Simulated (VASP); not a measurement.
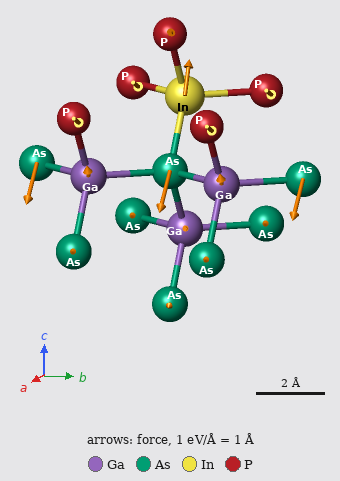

Starting geometry of an interface cell of composition InGaAsP with the computed forces as orange arrows. The picture is a ball-and-stick view of the atoms within 4.2 Å of the atom that moves most (axes of the cell of the calculation, reduced to other axes), seen slightly off an axis. Lengths and directions refer to the drawn axes.

The run lets the atoms and part of the cell move.

Level of theory: VASP, Kohn-Sham DFT of a periodic cell, LDA, VASP PAW LDA potentials, recommended.

The input:
```
SYSTEM = InGaAsP
ALGO = Fast
EDIFF = 1E-6
EDIFFG = -0.02
ENCUT = 220
GGA = CA
IBRION = 2
ISIF = 3
ISMEAR = 0
KPAR = 2
LASPH = .True.
LATTICE_CONSTRAINTS = .FALSE. .FALSE. .TRUE.
LCHARG = .False.
LREAL = .False.
LWAVE = .False.
NELM = 60
NSW = 60
PREC = Accurate
SIGMA = 0.05
```

Run as
```bash
cat potpaw_LDA.64/Ga_d/POTCAR potpaw_LDA.64/As/POTCAR potpaw_LDA.64/In_d/POTCAR potpaw_LDA.64/P/POTCAR > POTCAR
mpirun -np 8 vasp_std > vasp.out
```

Is this structure relaxed? If not, where do the atoms go?

It isn't relaxed: the largest force vector, on an As atom, is 1.49 eV/Å. The final displacements follow the starting forces only in part (cosine between the two patterns 0.53). An As atom moves most relative to the cell: 0.15 Å roughly along [3 0 −1]. Largest moves by element: As 0.15 Å, In 0.13 Å, P 0.11 Å, Ga 0.08 Å. The volume changes by −5.5 %, with a unchanged at 5.827 Å, b unchanged at 4.120 Å, c 16.485 → 15.585 Å (−5.5 %). Among the contacts that change: Ga–P 2.475 → 2.318 Å, As–In 2.475 → 2.595 Å, In–P 2.573 → 2.499 Å, As–Ga 2.523 → 2.471 Å. Bond angles that change, for instance: Ga–As–In 107.9° → 100.5°, As–Ga–As 107.9° → 102.1°, As–In–P 109.5° → 104.1°. After 24 geometry steps the energy has fallen by 1.066 eV per cell of the calculation. Largest force component: 1.1 eV/Å at the start, 0.0075 eV/Å at the end. Pressure: −10.98 GPa at the start and −5.73 GPa at the end.

Run time: the LDA cell relaxation behind this (16 atoms in its input) needed 2.3 min on 8 MPI ranks of Intel Xeon Platinum 8559C (Emerald Rapids). The host was shared with other jobs.

Refining the calculation:

There is a fault in the input of the VASP run above. ENCUT = 220 eV lies below the default cutoff (ENMAX) of the Ga_d potential. An incomplete basis shows most in the stress, where it acts as a false pressure (Pulay stress), and so also in a relaxed cell. The usual choice for stresses is about 1.3 times the largest ENMAX.

The run was repeated with this line in the INCAR, and nothing else changed:

```
ENCUT = 380
```

|  | first run | second run |
| --- | --- | --- |
| relaxed volume per atom (Å³) | 23.39 | 24.06 |
| relaxed length of the third cell vector (Å) | 15.585 | 16.034 |

With the change the relaxed volume per atom grows by 0.67 Å³ (2.9 %). As far as this setting goes, the second run's values are the better ones. The other settings and the input cell are as before, and weren't tested. The table's cell vectors are those of the input file, which needn't be the axes named or drawn above. Both runs hold part of the cell fixed (LATTICE_CONSTRAINTS).

Both runs used VASP 6.6.1, the later one in a build with local bug fixes that don't change this comparison. The second took 36 min on one core of an Intel Xeon 6975P-C, on a shared host.
